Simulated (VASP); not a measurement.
## Geometry relaxation of GeSi₃ (part 3 of 3)

GeSi₃ (P6/mmm, 4 atoms in the cell); Kohn-Sham DFT of a periodic cell, PBE, VASP PAW PBE potentials, recommended, no spin polarisation (VASP 6.6.1); cutoff 600 eV, 11×11×3 k-mesh, Gaussian smearing of 0.05 eV. The structure was built on a prototype by a generator; it need not be a known phase.

Geometry of the input (Å; fractional positions):
```
2.7150  0.0000  0.0000
-1.3575  2.3513  0.0000
0.0000  0.0000  10.1106
Si 0.0000  0.0000  0.5000
Si 0.0000  0.0000  0.7436
Si 0.0000  0.0000  0.2564
Ge 0.0000  0.0000  0.0000
```

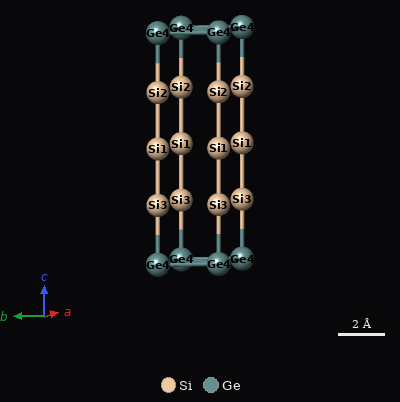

*The geometry at step 3, counting from 0 (ball-and-stick view of the cell of the calculation, seen at an oblique angle; atoms are numbered from 1 in the order of the input).*

Parts of OUTCAR, continued
```
  FORCE on cell =-STRESS in cart. coord.  units (eV):
  Direction    XX          YY          ZZ          XY          YZ          ZX
  --------------------------------------------------------------------------------------
  Ewald     241.60427   241.60395 -1593.54434    -0.00000    -0.00000     0.00000
  Hartree  1044.66339  1044.66335  -675.21265    -0.00000    -0.00000    -0.00000
  E(xc)    -120.06796  -120.06796  -120.37853    -0.00000    -0.00000    -0.00000
  Local   -1622.50210 -1622.50195  1922.82916    -0.00001     0.00000     0.00000
  n-local   140.71979   142.60692   147.90929    -0.39477    -0.33351    -1.19396
  augment   106.98607   106.98613   106.98363     0.00000    -0.00000    -0.00000
  Kinetic   181.10851   129.94641   159.28604    54.95814     0.31482     0.00024
  Fock        0.00000     0.00000     0.00000     0.00000     0.00000     0.00000
  -------------------------------------------------------------------------------------
  Total       -0.0053037     -0.0053037     -0.0071246      0.0000000      0.0000000     -0.0000000
  in kB       -0.1311513     -0.1311514     -0.1761777      0.0000000      0.0000000     -0.0000000
  external PRESSURE =      -0.1461601 kB  Pullay stress =       0.0000000 kB

 VOLUME and BASIS-vectors are now :
 -----------------------------------------------------------------------------
  energy-cutoff  :      600.00
  volume of cell :       64.79
      direct lattice vectors                 reciprocal lattice vectors
     2.702573593  0.000000000  0.000000000     0.370017676  0.213629712 -0.000000000
    -1.351286796  2.340498402 -0.000000000     0.000000000  0.427259424  0.000000000
     0.000000000  0.000000000 10.243163459    -0.000000000  0.000000000  0.097626090

 POSITION                                       TOTAL-FORCE (eV/Angst)
 -----------------------------------------------------------------------------------
      0.00000      0.00000      5.12158         0.000000      0.000000      0.000000
      0.00000      0.00000      7.61664        -0.000000     -0.000000     -0.014849
      0.00000      0.00000      2.62652         0.000000      0.000000      0.014849
      0.00000      0.00000     -0.00000         0.000000      0.000000      0.000000
 -----------------------------------------------------------------------------------
    total drift:                                0.000000     -0.000000      0.000000

  FREE ENERGIE OF THE ION-ELECTRON SYSTEM (eV)
  ---------------------------------------------------
  free  energy   TOTEN  =       -19.4066477378 eV

  energy  without entropy=      -19.4050165295  energy(sigma->0) =      -19.40583213

--------------------------------------- Ionic step        5  -------------------------------------------

 number of electron      26.0000011 magnetization

------------------------ aborting loop because EDIFF is reached ----------------------------------------

  FORCE on cell =-STRESS in cart. coord.  units (eV):
  Direction    XX          YY          ZZ          XY          YZ          ZX
  --------------------------------------------------------------------------------------
  Ewald     240.98316   240.98284 -1592.76136    -0.00000    -0.00000     0.00000
  Hartree  1044.15675  1044.15671  -674.63781    -0.00000    -0.00000    -0.00000
  E(xc)    -120.06864  -120.06864  -120.37977    -0.00000     0.00000    -0.00000
  Local   -1621.38220 -1621.38204  1921.46968    -0.00001     0.00000    -0.00000
  n-local   140.71270   142.59507   147.92968    -0.38882    -0.33370    -1.19456
  augment   106.98824   106.98831   106.98167     0.00000     0.00000     0.00000
  Kinetic   181.09935   129.95588   159.29728    54.94228     0.31613     0.00071
  Fock        0.00000     0.00000     0.00000     0.00000     0.00000     0.00000
  -------------------------------------------------------------------------------------
  Total       -0.0170693     -0.0170693      0.0235583      0.0000000      0.0000000      0.0000000
  in kB       -0.4221227     -0.4221231      0.5825952      0.0000000      0.0000000      0.0000000
  external PRESSURE =      -0.0872169 kB  Pullay stress =       0.0000000 kB

 VOLUME and BASIS-vectors are now :
 -----------------------------------------------------------------------------
  energy-cutoff  :      600.00
  volume of cell :       64.79
      direct lattice vectors                 reciprocal lattice vectors
     2.702822121  0.000000000  0.000000000     0.369983652  0.213610069 -0.000000000
    -1.351411061  2.340713634 -0.000000000     0.000000000  0.427220137  0.000000000
     0.000000000  0.000000000 10.240512388    -0.000000000  0.000000000  0.097651364

 POSITION                                       TOTAL-FORCE (eV/Angst)
 -----------------------------------------------------------------------------------
      0.00000      0.00000      5.12026         0.000000     -0.000000      0.000000
      0.00000      0.00000      7.61467        -0.000000      0.000000     -0.014914
      2.70282      0.00000      2.62585         0.000000     -0.000000      0.014914
      0.00000      0.00000     10.24051         0.000000     -0.000000      0.000000
 -----------------------------------------------------------------------------------
    total drift:                                0.000000      0.000000      0.000000

  FREE ENERGIE OF THE ION-ELECTRON SYSTEM (eV)
  ---------------------------------------------------
  free  energy   TOTEN  =       -19.4066445164 eV

  energy  without entropy=      -19.4050604401  energy(sigma->0) =      -19.40585248

--------------------------------------- Ionic step        6  -------------------------------------------

 number of electron      26.0000011 magnetization

 Free energy of the ion-electron system (eV)
  ---------------------------------------------------
  Ewald energy   TEWEN  =     -1111.17141592
  -Hartree energ DENC   =     -1413.37249578
  -exchange      EXHF   =         0.00000000
  -V(xc)+E(xc)   XCENC  =        46.39179075
  PAW double counting   =      3103.08987873    -3487.87510235
  entropy T*S    EENTRO =        -0.00157215
  eigenvalues    EBANDS =      -114.04018903
  Solvation  Ediel_sol  =         0.00000000
  ext. energy  EPLUGINS =         0.00000000
  ---------------------------------------------------
  free energy    TOTEN  =       -19.40666391 eV

  energy without entropy =      -19.40509176  energy(sigma->0) =      -19.40587783

 E-fermi :   8.4241     XC(G=0): -11.0074     alpha+bet :-14.7488

 val. band max:        8.3526356376   @ k =   0.3636   0.1818   0.3333
 cond. band min:       8.4325830303   @ k =   0.2727  -0.0000   0.0000
 fundamental gap:      0.0799473927
 Fermi energy:         8.4240906351

 k-point     1 :       0.0000    0.0000    0.0000
  band No.  band energies     occupation
      1     -16.3170      2.00000
      2     -16.3170      2.00000
      3     -16.3053      2.00000
      4     -16.1426      2.00000
      5     -16.1426      2.00000
      6      -5.2439      2.00000
      7      -4.0348      2.00000
      8      -3.5924      2.00000
      9      -0.6909      2.00000
     10       1.7722      2.00000
     11       7.3072      2.00000
     12       7.4468      2.00000
     13      15.6272      0.00000
     14      16.4096      0.00000
     15      17.9147      0.00000
     16      17.9148      0.00000
     17      18.9380      0.00000

 k-point     2 :       0.0909   -0.0000    0.0000
  band No.  band energies     occupation
      1     -16.3227      2.00000
      2     -16.3012      2.00000
      3     -16.2924      2.00000
      4     -16.1521      2.00000
      5     -16.1447      2.00000
      6      -5.0225      2.00000
      7      -3.8160      2.00000
      8      -3.3746      2.00000
      9      -0.4740      2.00000
     10       1.9800      2.00000
     11       7.5013      2.00000
     12       7.6318      2.00000
     13      14.9869      0.00000
     14      15.8080      0.00000
     15      16.8265      0.00000
     16      16.9135      0.00000
     17      17.2259      0.00000

 k-point     3 :       0.1818    0.0000    0.0000
  band No.  band energies     occupation
      1     -16.3408      2.00000
      2     -16.2584      2.00000
      3     -16.2556      2.00000
      4     -16.1772      2.00000
      5     -16.1502      2.00000
      6      -4.3584      2.00000
      7      -3.1596      2.00000
      8      -2.7237      2.00000
      9       0.1758      2.00000
     10       2.5971      2.00000
     11       8.0451      2.00000
     12       8.1588      2.00000
     13      11.8935      0.00000
     14      13.5089      0.00000
     15      13.7510      0.00000
     16      15.5236      0.00000
     17      16.0434      0.00000

 k-point     4 :       0.2727   -0.0000    0.0000
  band No.  band energies     occupation
      1     -16.3651      2.00000
      2     -16.2095      2.00000
      3     -16.2082      2.00000
      4     -16.2019      2.00000
      5     -16.1573      2.00000
      6      -3.2545      2.00000
      7      -2.0676      2.00000
      8      -1.6472      2.00000
      9       1.2549      2.00000
     10       3.5994      2.00000
     11       8.4326      0.81017
     12       8.5152      0.01000
     13       8.8844      0.00000
     14      10.6580      0.00000
     15      10.7397      0.00000
     16      12.7460      0.00000
     17      14.4044      0.00000

 k-point     5 :       0.3636    0.0000    0.0000
  band No.  band energies     occupation
      1     -16.3878      2.00000
      2     -16.2388      2.00000
      3     -16.1659      2.00000
      4     -16.1639      2.00000
      5     -16.1495      2.00000
      6      -1.7251      2.00000
      7      -0.5503      2.00000
      8      -0.1612      2.00000
      9       2.7553      2.00000
     10       4.9122      2.00000
     11       5.5295      2.00000
     12       6.6660      2.00000
     13       6.6938      2.00000
     14       9.6792      0.00000
     15      10.8223      0.00000
     16      10.8712      0.00000
     17      12.9872      0.00000

 [... the levels of 18 k-points are left out ...]

 k-point    24 :       0.1818    0.0909    0.3333
  band No.  band energies     occupation
      1     -16.3408      2.00000
      2     -16.2618      2.00000
      3     -16.2012      2.00000
      4     -16.1961      2.00000
      5     -16.1567      2.00000
      6      -3.5771      2.00000
      7      -3.0147      2.00000
      8      -1.3053      2.00000
      9       0.0458      2.00000
     10       4.2937      2.00000
     11       6.3116      2.00000
     12      10.0891      0.00000
     13      10.5675      0.00000
     14      12.2336      0.00000
     15      12.8501      0.00000
     16      12.9355      0.00000
     17      13.6786      0.00000

 [... further k-points ...]

------------------------ aborting loop because EDIFF is reached ----------------------------------------

  FORCE on cell =-STRESS in cart. coord.  units (eV):
  Direction    XX          YY          ZZ          XY          YZ          ZX
  --------------------------------------------------------------------------------------
  Ewald     240.74149   240.74118 -1592.65361     0.00000     0.00000    -0.00000
  Hartree  1043.90681  1043.90677  -674.44777    -0.00000    -0.00000    -0.00000
  E(xc)    -120.07122  -120.07122  -120.38344    -0.00000    -0.00000    -0.00000
  Local   -1620.90197 -1620.90181  1921.15132    -0.00001     0.00000    -0.00000
  n-local   140.72627   142.61033   147.94590    -0.39115    -0.33363    -1.19447
  augment   106.98834   106.98841   106.98292     0.00000    -0.00000     0.00000
  Kinetic   181.11436   129.96428   159.30874    54.95267     0.31665     0.00009
  Fock        0.00000     0.00000     0.00000     0.00000     0.00000     0.00000
  -------------------------------------------------------------------------------------
  Total        0.0060287      0.0060287      0.0390608      0.0000000      0.0000000      0.0000000
  in kB        0.1491197      0.1491198      0.9661712      0.0000000      0.0000000      0.0000000
  external PRESSURE =       0.4214703 kB  Pullay stress =       0.0000000 kB

 VOLUME and BASIS-vectors are now :
 -----------------------------------------------------------------------------
  energy-cutoff  :      600.00
  volume of cell :       64.77
      direct lattice vectors                 reciprocal lattice vectors
     2.702589565  0.000000000  0.000000000     0.370015489  0.213628450 -0.000000000
    -1.351294783  2.340512234 -0.000000000    -0.000000000  0.427256899 -0.000000000
     0.000000000  0.000000000 10.240148744    -0.000000000  0.000000000  0.097654831

 POSITION                                       TOTAL-FORCE (eV/Angst)
 -----------------------------------------------------------------------------------
      0.00000      0.00000      5.12007        -0.000000      0.000000     -0.000000
      0.00000      0.00000      7.61373        -0.000000     -0.000000     -0.009676
      0.00000      0.00000      2.62642         0.000000      0.000000      0.009676
      0.00000      0.00000      0.00000        -0.000000      0.000000     -0.000000
 -----------------------------------------------------------------------------------
    total drift:                                0.000000      0.000000      0.000000

  FREE ENERGIE OF THE ION-ELECTRON SYSTEM (eV)
  ---------------------------------------------------
  free  energy   TOTEN  =       -19.4066639071 eV

  energy  without entropy=      -19.4050917586  energy(sigma->0) =      -19.40587783

 reached required accuracy - stopping structural energy minimisation
```

CONTCAR
```
Si3Ge
   1.00000000000000
     2.7025895651433238    0.0000000000000000    0.0000000000000000
    -1.3512947825716619    2.3405122340392985   -0.0000000000000000
     0.0000000000000000    0.0000000000000000   10.2401487440108934
  Si              Ge
     3     1
Direct
     0.0000000000000000    0.0000000000000000    0.5000000000000000
     0.0000000000000000    0.0000000000000000    0.7435171662846858
     0.0000000000000000    0.0000000000000000    0.2564828337153143
     0.0000000000000000    0.0000000000000000    0.0000000000000000

  0.00000000E+00  0.00000000E+00  0.00000000E+00
  0.00000000E+00  0.00000000E+00  0.00000000E+00
  0.00000000E+00  0.00000000E+00  0.00000000E+00
  0.00000000E+00  0.00000000E+00  0.00000000E+00
```

Trajectory as extended XYZ (Å, eV, eV/Å), 6 frames, from step=0 to step=5
```
4
Lattice="2.7150 0.0000 0.0000 -1.3575 2.3513 0.0000 0.0000 0.0000 10.1106" Properties=species:S:1:pos:R:3:forces:R:3 step=0 energy=-19.39253
Si    0.0000    0.0000    5.0553    0.0000   0.0000   0.0000
Si    0.0000    0.0000    7.5178    0.0000   0.0000   0.0076
Si    0.0000    0.0000    2.5928    0.0000   0.0000  -0.0076
Ge    0.0000    0.0000    0.0000    0.0000   0.0000   0.0000
4
Lattice="2.6952 0.0000 0.0000 -1.3476 2.3341 -0.0000 0.0000 0.0000 10.3222" Properties=species:S:1:pos:R:3:forces:R:3 step=1 energy=-19.40262
Si    0.0000    0.0000    5.1611    0.0000   0.0000   0.0000
Si    1.3476    2.3341    7.6755    0.0000   0.0000   0.0017
Si    0.0000    0.0000    2.6466    0.0000   0.0000  -0.0017
Ge    0.0000    0.0000    0.0000    0.0000   0.0000   0.0000
4
Lattice="2.7023 0.0000 0.0000 -1.3512 2.3403 -0.0000 0.0000 0.0000 10.2459" Properties=species:S:1:pos:R:3:forces:R:3 step=2 energy=-19.40664
Si    0.0000    0.0000    5.1230    0.0000   0.0000   0.0000
Si    0.0000    0.0000    7.6187    0.0000   0.0000  -0.0148
Si    2.7023    0.0000    2.6272    0.0000   0.0000   0.0148
Ge    0.0000    0.0000   10.2459    0.0000   0.0000   0.0000
4
Lattice="2.7026 0.0000 0.0000 -1.3513 2.3405 -0.0000 0.0000 0.0000 10.2432" Properties=species:S:1:pos:R:3:forces:R:3 step=3 energy=-19.40665
Si    0.0000    0.0000    5.1216    0.0000   0.0000   0.0000
Si    0.0000    0.0000    7.6166    0.0000   0.0000  -0.0148
Si    0.0000    0.0000    2.6265    0.0000   0.0000   0.0148
Ge    0.0000    0.0000    0.0000    0.0000   0.0000   0.0000
4
Lattice="2.7028 0.0000 0.0000 -1.3514 2.3407 -0.0000 0.0000 0.0000 10.2405" Properties=species:S:1:pos:R:3:forces:R:3 step=4 energy=-19.40664
Si    0.0000    0.0000    5.1203    0.0000   0.0000   0.0000
Si    0.0000    0.0000    7.6147    0.0000   0.0000  -0.0149
Si    2.7028    0.0000    2.6258    0.0000   0.0000   0.0149
Ge    0.0000    0.0000   10.2405    0.0000   0.0000   0.0000
4
Lattice="2.7026 0.0000 0.0000 -1.3513 2.3405 -0.0000 0.0000 0.0000 10.2401" Properties=species:S:1:pos:R:3:forces:R:3 step=5 energy=-19.40666
Si    0.0000    0.0000    5.1201    0.0000   0.0000   0.0000
Si    0.0000    0.0000    7.6137    0.0000   0.0000  -0.0097
Si    0.0000    0.0000    2.6264    0.0000   0.0000   0.0097
Ge    0.0000    0.0000    0.0000    0.0000   0.0000   0.0000
```

Summary

- outcome: converged
- space group (tolerance 0.01 Å): P6/mmm (191)
- electrons treated: 26
- free energy: −19.4067 eV
- Fermi energy: 8.424 eV
- gap on the k-point mesh: none (metallic)
- pressure: 0.04 GPa
- final volume: 64.77 Å³
- largest force (length of the vector) at the end: 0.010 eV/Å
- final cell: a = 2.703 Å, b = 2.703 Å, c = 10.240 Å, α = 90.00°, β = 90.00°, γ = 120.00°
- wall time: 1.7 min
- peak memory: 0.23 GiB

Hardware used: one MPI rank of Intel Xeon Platinum 8259CL (Skylake/Cascade Lake). The host was shared with other jobs.

Follow-up:

There is a warning in the output of the VASP run above:

```
Your highest band is occupied at some k-points! Unless you are
performing a calculation for an insulator or semiconductor, without
unoccupied bands, you have included TOO FEW BANDS!! Please increase
the parameter NBANDS in file INCAR to ensure that the highest band
is unoccupied at all k-points. It is always recommended to include
a few unoccupied bands to accelerate the convergence of
molecular-dynamics runs (even for insulators or semiconductors),
since the presence of unoccupied bands improves wavefunction
prediction and helps to suppress 'band-crossings'.
```

With 17 bands the highest one wasn't always empty. A run without an empty band can't tell whether further states should be occupied, and if they should, its results are off.

The run was repeated with this line in the INCAR, and nothing else changed:

```
NBANDS = 24
```

The warning no longer appears.

|  | first run | second run |
| --- | --- | --- |
| energy per atom, σ → 0 (eV) | -4.8515 | -4.8515 |
| relaxed volume per atom (Å³) | 16.19 | 16.19 |
| relaxed length of the first cell vector (Å) | 2.703 | 2.702 |
| relaxed length of the third cell vector (Å) | 10.240 | 10.242 |

Here the values hardly move, which could only be known by checking.

Both runs used VASP 6.6.1, the later one in a build with local bug fixes. The second took 74 s on one core of an Intel Xeon 6975P-C, on a shared host.

The run was started with:

```sh
cat potpaw_PBE.64/Si/POTCAR potpaw_PBE.64/Ge_d/POTCAR > POTCAR
mpirun -np 1 vasp_std > vasp.out
```
